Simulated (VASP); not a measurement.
Ge: geometry relaxation (part 3 of 3)

Continued. System: Ge (Fd-3m, 2 atoms in the cell). Method: Kohn-Sham DFT of a periodic cell, PBE, VASP PAW PBE potentials, recommended, no spin polarisation (VASP 6.6.1); cutoff 250 eV, 10×10×10 k-mesh, Gaussian smearing of 0.02 eV. The structure derives from an entry of the Crystallography Open Database.

Geometry of the input (Å; fractional positions):
```
-0.0000  2.7512  2.7512
2.7512  0.0000  2.7512
2.7512  2.7512  -0.0000
Ge 0.0000  0.0000  0.0000
Ge 0.2500  0.2500  0.2500
```

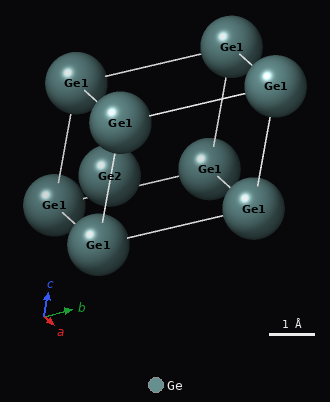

Fig. 1: The geometry at step 7, counting from 0 (spheres-only view of the cell of the calculation, seen slightly off an axis; atoms are numbered from 1 in the order of the input).

**Parts of OUTCAR, continued**
```
 -----------------------------------------------------------------------------
  energy-cutoff  :      250.00
  volume of cell :       39.91
      direct lattice vectors                 reciprocal lattice vectors
    -0.000000000  2.712440718  2.712440718    -0.184335826  0.184335826  0.184335826
     2.712440718  0.000000000  2.712440718     0.184335826 -0.184335826  0.184335826
     2.712440718  2.712440718  0.000000000     0.184335826  0.184335826 -0.184335826

 POSITION                                       TOTAL-FORCE (eV/Angst)
 -----------------------------------------------------------------------------------
      0.00000      0.00000      0.00000         0.000000      0.000000      0.000000
      1.35622      1.35622      1.35622        -0.000000     -0.000000     -0.000000
 -----------------------------------------------------------------------------------
    total drift:                                0.000000      0.000000      0.000000

  FREE ENERGIE OF THE ION-ELECTRON SYSTEM (eV)
  ---------------------------------------------------
  free  energy   TOTEN  =        -8.7065452853 eV

  energy  without entropy=       -8.7065452853  energy(sigma->0) =       -8.70654529

--------------------------------------- Ionic step       14  -------------------------------------------

 number of electron      27.9999819 magnetization

------------------------ aborting loop because EDIFF is reached ----------------------------------------

  FORCE on cell =-STRESS in cart. coord.  units (eV):
  Direction    XX          YY          ZZ          XY          YZ          ZX
  --------------------------------------------------------------------------------------
  -------------------------------------------------------------------------------------
  Total        0.0055370      0.0055370      0.0055370      0.0000000     -0.0000000      0.0000000
  in kB        0.2223031      0.2223031      0.2223031      0.0000000     -0.0000000      0.0000000
  external PRESSURE =       0.2223031 kB  Pullay stress =       0.0000000 kB

 VOLUME and BASIS-vectors are now :
 -----------------------------------------------------------------------------
  energy-cutoff  :      250.00
  volume of cell :       39.91
      direct lattice vectors                 reciprocal lattice vectors
    -0.000000000  2.712285067  2.712285067    -0.184346404  0.184346404  0.184346404
     2.712285067  0.000000000  2.712285067     0.184346404 -0.184346404  0.184346404
     2.712285067  2.712285067  0.000000000     0.184346404  0.184346404 -0.184346404

 POSITION                                       TOTAL-FORCE (eV/Angst)
 -----------------------------------------------------------------------------------
      0.00000      0.00000      0.00000        -0.000000     -0.000000     -0.000000
      1.35614      1.35614      1.35614         0.000000      0.000000      0.000000
 -----------------------------------------------------------------------------------
    total drift:                                0.000000      0.000000      0.000000

  FREE ENERGIE OF THE ION-ELECTRON SYSTEM (eV)
  ---------------------------------------------------
  free  energy   TOTEN  =        -8.7065480514 eV

  energy  without entropy=       -8.7065480514  energy(sigma->0) =       -8.70654805

--------------------------------------- Ionic step       15  -------------------------------------------

 number of electron      27.9999820 magnetization

 Free energy of the ion-electron system (eV)
  ---------------------------------------------------
  ext. energy  EPLUGINS =         0.00000000
  ---------------------------------------------------
  free energy    TOTEN  =        -8.70654825 eV

  energy without entropy =       -8.70654825  energy(sigma->0) =       -8.70654825

 E-fermi :   6.4739     XC(G=0): -10.5368

 val. band max:        6.3042960517   @ k =   0.0000   0.0000   0.0000
 cond. band min:       6.6701108050   @ k =   0.4000   0.4000   0.0000
 fundamental gap:      0.3658147532
 Fermi energy:         6.4738567190

 k-point     1 :       0.0000    0.0000    0.0000
  band No.  band energies     occupation
      1     -18.8683      2.00000
      2     -18.8683      2.00000
      3     -18.8683      2.00000
      4     -18.8073      2.00000
      5     -18.8073      2.00000
      6     -18.5392      2.00000
      7     -18.5392      2.00000
      8     -18.5392      2.00000
      9     -18.5054      2.00000
     10     -18.5054      2.00000
     11      -7.5027      2.00000
     12       6.3043      2.00000
     13       6.3043      2.00000
     14       6.3043      2.00000
     15       7.5319      0.00000
     16       8.8977      0.00000
     17       8.8977      0.00000
     18       8.8978      0.00000

 k-point     2 :       0.1000    0.0000    0.0000
  band No.  band energies     occupation
      1     -18.8836      2.00000
      2     -18.8836      2.00000
      3     -18.8653      2.00000
      4     -18.8215      2.00000
      5     -18.8215      2.00000
      6     -18.5605      2.00000
      7     -18.5605      2.00000
      8     -18.5544      2.00000
      9     -18.5164      2.00000
     10     -18.5164      2.00000
     11      -7.3653      2.00000
     12       4.5915      2.00000
     13       6.0289      2.00000
     14       6.0290      2.00000
     15       8.0029      0.00000
     16       9.2586      0.00000
     17       9.2586      0.00000
     18       9.8124      0.00000

 k-point     3 :       0.2000    0.0000    0.0000
  band No.  band energies     occupation
      1     -18.8955      2.00000
      2     -18.8954      2.00000
      3     -18.8581      2.00000
      4     -18.8025      2.00000
      5     -18.8025      2.00000
      6     -18.5756      2.00000
      7     -18.5756      2.00000
      8     -18.5606      2.00000
      9     -18.5070      2.00000
     10     -18.5070      2.00000
     11      -6.9595      2.00000
     12       2.3947      2.00000
     13       5.5181      2.00000
     14       5.5181      2.00000
     15       7.6323      0.00000
     16       9.8851      0.00000
     17       9.8852      0.00000
     18      11.7433      0.00000

 k-point     4 :       0.3000    0.0000    0.0000
  band No.  band energies     occupation
      1     -18.8964      2.00000
      2     -18.8964      2.00000
      3     -18.8615      2.00000
      4     -18.7863      2.00000
      5     -18.7863      2.00000
      6     -18.5868      2.00000
      7     -18.5868      2.00000
      8     -18.5728      2.00000
      9     -18.5015      2.00000
     10     -18.5015      2.00000
     11      -6.3139      2.00000
     12       0.3922      2.00000
     13       5.0729      2.00000
     14       5.0729      2.00000
     15       7.2368      0.00000
     16      10.1828      0.00000
     17      10.1828      0.00000
     18      13.5574      0.00000

 k-point     5 :       0.4000    0.0000    0.0000
  band No.  band energies     occupation
      1     -18.9101      2.00000
      2     -18.9101      2.00000
      3     -18.8532      2.00000
      4     -18.7763      2.00000
      5     -18.7763      2.00000
      6     -18.5905      2.00000
      7     -18.5905      2.00000
      8     -18.5779      2.00000
      9     -18.4988      2.00000
     10     -18.4988      2.00000
     11      -5.5380      2.00000
     12      -1.2190      2.00000
     13       4.7884      2.00000
     14       4.7884      2.00000
     15       6.9819      0.00000
     16      10.1468      0.00000
     17      10.1469      0.00000
     18      13.6073      0.00000

 [... the levels of 18 k-points are left out ...]

 k-point    24 :       0.4000    0.3000    0.0000
  band No.  band energies     occupation
      1     -18.9257      2.00000
      2     -18.9145      2.00000
      3     -18.8564      2.00000
      4     -18.7489      2.00000
      5     -18.7227      2.00000
      6     -18.6810      2.00000
      7     -18.6040      2.00000
      8     -18.5499      2.00000
      9     -18.5023      2.00000
     10     -18.4865      2.00000
     11      -5.2244      2.00000
     12      -0.5129      2.00000
     13       2.8105      2.00000
     14       3.2658      2.00000
     15       7.1664      0.00000
     16       8.4979      0.00000
     17      13.6709      0.00000
     18      14.1586      0.00000

 [... further k-points ...]

------------------------ aborting loop because EDIFF is reached ----------------------------------------

  FORCE on cell =-STRESS in cart. coord.  units (eV):
  Direction    XX          YY          ZZ          XY          YZ          ZX
  --------------------------------------------------------------------------------------
  -------------------------------------------------------------------------------------
  Total       -0.0033779     -0.0033779     -0.0033779     -0.0000000      0.0000000      0.0000000
  in kB       -0.1356106     -0.1356106     -0.1356106     -0.0000000      0.0000000      0.0000000
  external PRESSURE =      -0.1356106 kB  Pullay stress =       0.0000000 kB

 VOLUME and BASIS-vectors are now :
 -----------------------------------------------------------------------------
  energy-cutoff  :      250.00
  volume of cell :       39.91
      direct lattice vectors                 reciprocal lattice vectors
    -0.000000000  2.712330023  2.712330023    -0.184343349  0.184343349  0.184343349
     2.712330023  0.000000000  2.712330023     0.184343349 -0.184343349  0.184343349
     2.712330023  2.712330023  0.000000000     0.184343349  0.184343349 -0.184343349

 POSITION                                       TOTAL-FORCE (eV/Angst)
 -----------------------------------------------------------------------------------
      0.00000      0.00000      0.00000        -0.000000     -0.000000     -0.000000
      1.35617      1.35617      1.35617         0.000000      0.000000      0.000000
 -----------------------------------------------------------------------------------
    total drift:                                0.000000     -0.000000      0.000000

  FREE ENERGIE OF THE ION-ELECTRON SYSTEM (eV)
  ---------------------------------------------------
  free  energy   TOTEN  =        -8.7065482512 eV

  energy  without entropy=       -8.7065482512  energy(sigma->0) =       -8.70654825

 reached required accuracy - stopping structural energy minimisation
```

**CONTCAR**
```
Ge
   1.00000000000000
    -0.0000000000000000    2.7123300229403657    2.7123300229403657
     2.7123300229403657    0.0000000000000000    2.7123300229403657
     2.7123300229403657    2.7123300229403657    0.0000000000000000
  Ge
     2
Direct
     0.0000000000000000    0.0000000000000000    0.0000000000000000
     0.2500000000000000    0.2500000000000000    0.2500000000000000

  0.00000000E+00  0.00000000E+00  0.00000000E+00
  0.00000000E+00  0.00000000E+00  0.00000000E+00
```

**Trajectory as extended XYZ (Å, eV, eV/Å), 15 frames, from step=0 to step=14**
```
2
Lattice="0.0000 2.7512 2.7512 2.7512 0.0000 2.7512 2.7512 2.7512 0.0000" Properties=species:S:1:pos:R:3:forces:R:3 step=0 energy=-8.65018
Ge    0.0000    0.0000    0.0000    0.0000   0.0000   0.0000
Ge    1.3756    1.3756    1.3756    0.0000   0.0000   0.0000
2
Lattice="0.0000 2.5745 2.5745 2.5745 0.0000 2.5745 2.5745 2.5745 -0.0000" Properties=species:S:1:pos:R:3:forces:R:3 step=1 energy=-8.03955
Ge    0.0000    0.0000    0.0000    0.0000   0.0000   0.0000
Ge    1.2873    1.2873    1.2873    0.0000   0.0000   0.0000
2
Lattice="0.0000 2.7138 2.7138 2.7138 0.0000 2.7138 2.7138 2.7138 -0.0000" Properties=species:S:1:pos:R:3:forces:R:3 step=2 energy=-8.70645
Ge    0.0000    0.0000    0.0000    0.0000   0.0000   0.0000
Ge    1.3569    1.3569    1.3569    0.0000   0.0000   0.0000
2
Lattice="0.0000 2.7119 2.7119 2.7119 0.0000 2.7119 2.7119 2.7119 -0.0000" Properties=species:S:1:pos:R:3:forces:R:3 step=3 energy=-8.70655
Ge    0.0000    0.0000    0.0000    0.0000   0.0000   0.0000
Ge    1.3560    1.3560    1.3560    0.0000   0.0000   0.0000
2
Lattice="0.0000 2.7127 2.7127 2.7127 0.0000 2.7127 2.7127 2.7127 -0.0000" Properties=species:S:1:pos:R:3:forces:R:3 step=4 energy=-8.70654
Ge    0.0000    0.0000    0.0000    0.0000   0.0000   0.0000
Ge    1.3564    1.3564    1.3564    0.0000   0.0000   0.0000
2
Lattice="-0.0000 2.7127 2.7127 2.7127 0.0000 2.7127 2.7127 2.7127 0.0000" Properties=species:S:1:pos:R:3:forces:R:3 step=5 energy=-8.70654
Ge    0.0000    0.0000    0.0000    0.0000   0.0000   0.0000
Ge    1.3563    1.3563    1.3563    0.0000   0.0000   0.0000
2
Lattice="-0.0000 2.7126 2.7126 2.7126 0.0000 2.7126 2.7126 2.7126 0.0000" Properties=species:S:1:pos:R:3:forces:R:3 step=6 energy=-8.70654
Ge    0.0000    0.0000    0.0000    0.0000   0.0000   0.0000
Ge    1.3563    1.3563    1.3563    0.0000   0.0000   0.0000
2
Lattice="-0.0000 2.7126 2.7126 2.7126 0.0000 2.7126 2.7126 2.7126 0.0000" Properties=species:S:1:pos:R:3:forces:R:3 step=7 energy=-8.70654
Ge    0.0000    0.0000    0.0000    0.0000   0.0000   0.0000
Ge    1.3563    1.3563    1.3563    0.0000   0.0000   0.0000
2
Lattice="-0.0000 2.7126 2.7126 2.7126 0.0000 2.7126 2.7126 2.7126 0.0000" Properties=species:S:1:pos:R:3:forces:R:3 step=8 energy=-8.70654
Ge    0.0000    0.0000    0.0000    0.0000   0.0000   0.0000
Ge    1.3563    1.3563    1.3563    0.0000   0.0000   0.0000
2
Lattice="-0.0000 2.7126 2.7126 2.7126 0.0000 2.7126 2.7126 2.7126 0.0000" Properties=species:S:1:pos:R:3:forces:R:3 step=9 energy=-8.70654
Ge    0.0000    0.0000    0.0000    0.0000   0.0000   0.0000
Ge    1.3563    1.3563    1.3563    0.0000   0.0000   0.0000
2
Lattice="-0.0000 2.7126 2.7126 2.7126 0.0000 2.7126 2.7126 2.7126 0.0000" Properties=species:S:1:pos:R:3:forces:R:3 step=10 energy=-8.70654
Ge    0.0000    0.0000    0.0000    0.0000   0.0000   0.0000
Ge    1.3563    1.3563    1.3563    0.0000   0.0000   0.0000
2
Lattice="-0.0000 2.7125 2.7125 2.7125 0.0000 2.7125 2.7125 2.7125 0.0000" Properties=species:S:1:pos:R:3:forces:R:3 step=11 energy=-8.70654
Ge    0.0000    0.0000    0.0000    0.0000   0.0000   0.0000
Ge    1.3563    1.3563    1.3563    0.0000   0.0000   0.0000
2
Lattice="-0.0000 2.7124 2.7124 2.7124 0.0000 2.7124 2.7124 2.7124 0.0000" Properties=species:S:1:pos:R:3:forces:R:3 step=12 energy=-8.70655
Ge    0.0000    0.0000    0.0000    0.0000   0.0000   0.0000
Ge    1.3562    1.3562    1.3562    0.0000   0.0000   0.0000
2
Lattice="-0.0000 2.7123 2.7123 2.7123 0.0000 2.7123 2.7123 2.7123 0.0000" Properties=species:S:1:pos:R:3:forces:R:3 step=13 energy=-8.70655
Ge    0.0000    0.0000    0.0000    0.0000   0.0000   0.0000
Ge    1.3561    1.3561    1.3561    0.0000   0.0000   0.0000
2
Lattice="-0.0000 2.7123 2.7123 2.7123 0.0000 2.7123 2.7123 2.7123 0.0000" Properties=species:S:1:pos:R:3:forces:R:3 step=14 energy=-8.70655
Ge    0.0000    0.0000    0.0000    0.0000   0.0000   0.0000
Ge    1.3562    1.3562    1.3562    0.0000   0.0000   0.0000
```

**Summary**

- outcome: converged
- space group (tolerance 0.01 Å): Fd-3m (227)
- electrons treated: 28
- free energy: −8.7065 eV
- gap on the k-point mesh: 0.37 eV
- pressure: −0.01 GPa
- final volume: 39.91 Å³
- largest force (length of the vector) at the end: under 0.001 eV/Å
- final cell: a = 3.836 Å, b = 3.836 Å, c = 3.836 Å, α = 60.00°, β = 60.00°, γ = 60.00°
- hardware: 1 thread of Intel Xeon (Sapphire Rapids), 176 GiB of memory available, shared host
- wall time: 75 s
- peak memory: 0.12 GiB

Checking the settings:

There is a fault in the input of the VASP run above. ENCUT = 250 eV lies below the default cutoff (ENMAX) of the Ge_d potential. An incomplete basis shows most in the stress, where it acts as a false pressure (Pulay stress), and so also in a relaxed cell. The usual choice for stresses is about 1.3 times the largest ENMAX.

The run was repeated with this line in the INCAR, and nothing else changed:

```
ENCUT = 410
```

|  | first run | second run |
| --- | --- | --- |
| relaxed volume per atom (Å³) | 19.95 | 23.80 |
| relaxed length of the first cell vector (Å) | 3.836 | 4.068 |

With the change the relaxed volume per atom grows by 3.85 Å³ (19 %). As far as this setting goes, the second run's values are the better ones. But the second run ends far from its input cell, whose plane waves it kept, so it should be relaxed again from there. The other settings and the input cell are as before, and weren't tested.

Both runs used VASP 6.6.1, the later one in a build with local bug fixes that don't change this comparison. The second took 72 s on one core of an Intel Xeon 6975P-C, on a shared host.

The run was launched with:

```sh
cat potpaw_PBE.64/Ge_d/POTCAR > POTCAR
mpirun -np 1 vasp_std > vasp.out
```
